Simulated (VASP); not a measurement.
## InGaSbAs: geometry relaxation (part 8 of 8)

InGaSbAs (interface cell, 16 atoms in the cell); Kohn-Sham DFT of a periodic cell, LDA, VASP PAW LDA potentials, recommended, no spin polarisation (VASP 6.6.1); cutoff 220 eV, 3×2×1 k-mesh, Gaussian smearing of 0.05 eV. 

Geometry of the input (Å; fractional positions):
```
4.3290  0.0000  0.0000
0.0000  6.1222  0.0000
-0.0000  0.0000  17.3162
Ga 0.0000  0.0000  0.0000
Ga 0.5000  0.5000  0.1257
Ga -0.0000  0.0000  0.2514
Ga 0.5000  0.5000  0.3770
Sb -0.0000  0.2500  0.1257
Sb 0.5000  0.7500  0.0000
Sb -0.0000  0.2500  0.3770
Sb 0.5000  0.7500  0.2514
In -0.0000  0.0000  0.5027
In 0.5000  0.5000  0.6270
In -0.0000  0.0000  0.7514
In 0.5000  0.5000  0.8757
As -0.0000  0.2500  0.6270
As 0.5000  0.7500  0.5027
As -0.0000  0.2500  0.8757
As 0.5000  0.7500  0.7514
```

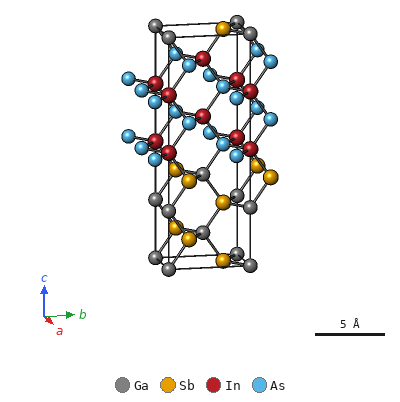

Fig. 1: The structure as given in the input (ball-and-stick view of the cell of the calculation, seen slightly off an axis; bonded neighbours outside the cell are drawn too). An atom can appear more than once, as a periodic image.

## Key numbers

| quantity | value |
| --- | --- |
| outcome | converged |
| electrons treated | 144 |
| free energy | −69.7328 eV |
| gap on the k-point mesh | 0.26 eV |
| final volume | 435.18 Å³ |
| largest force (length of the vector) at the end | 0.014 eV/Å |
| hardware | 8 threads of Intel Xeon (Sapphire Rapids), 192 GiB of memory available, shared host |
| wall time | 4.7 min (CPU time 36 min) |
| peak memory | 0.18 GiB |

## Remarks

The mesh needn't hold the band edges, so the true gap of this method can differ. The k-point mesh may be coarse for a cell of this size, so the results may not be converged. The volume changed by more than 5 % on the plane waves of the start, so the result carries a basis error; a second relaxation from the end is advised.

Follow-up:

A setting needs another look in the VASP run above. ENCUT = 220 eV lies below the default cutoff (ENMAX) of the Ga_d potential. An incomplete basis shows most in the stress, where it acts as a false pressure (Pulay stress), and so also in a relaxed cell. The usual choice for stresses is about 1.3 times the largest ENMAX.

The run was repeated with this line in the INCAR, all else as before:

```
ENCUT = 380
```

|  | first run | second run |
| --- | --- | --- |
| relaxed volume per atom (Å³) | 27.20 | 28.38 |
| relaxed length of the third cell vector (Å) | 16.420 | 17.135 |
| gap on the k mesh (eV) | 0.26 | 0.12 |

With the change the relaxed volume per atom grows by 1.18 Å³ (4.3 %) and the gap falls by 0.14 eV. As far as this setting goes, the second run's values are the better ones. The other settings and the input cell are as before, and weren't tested. The table's cell vectors are those of the input file, which needn't be the axes named or drawn above. Both runs hold part of the cell fixed (LATTICE_CONSTRAINTS).

Both runs used VASP 6.6.1, the later one in a build with local bug fixes that don't change this comparison. The second took 56 min on one core of an Intel Xeon Platinum 8259CL, on a shared host.

The calculation was launched with:

```sh
cat potpaw_LDA.64/Ga_d/POTCAR potpaw_LDA.64/Sb/POTCAR potpaw_LDA.64/In_d/POTCAR potpaw_LDA.64/As/POTCAR > POTCAR
mpirun -np 8 vasp_std > vasp.out
```
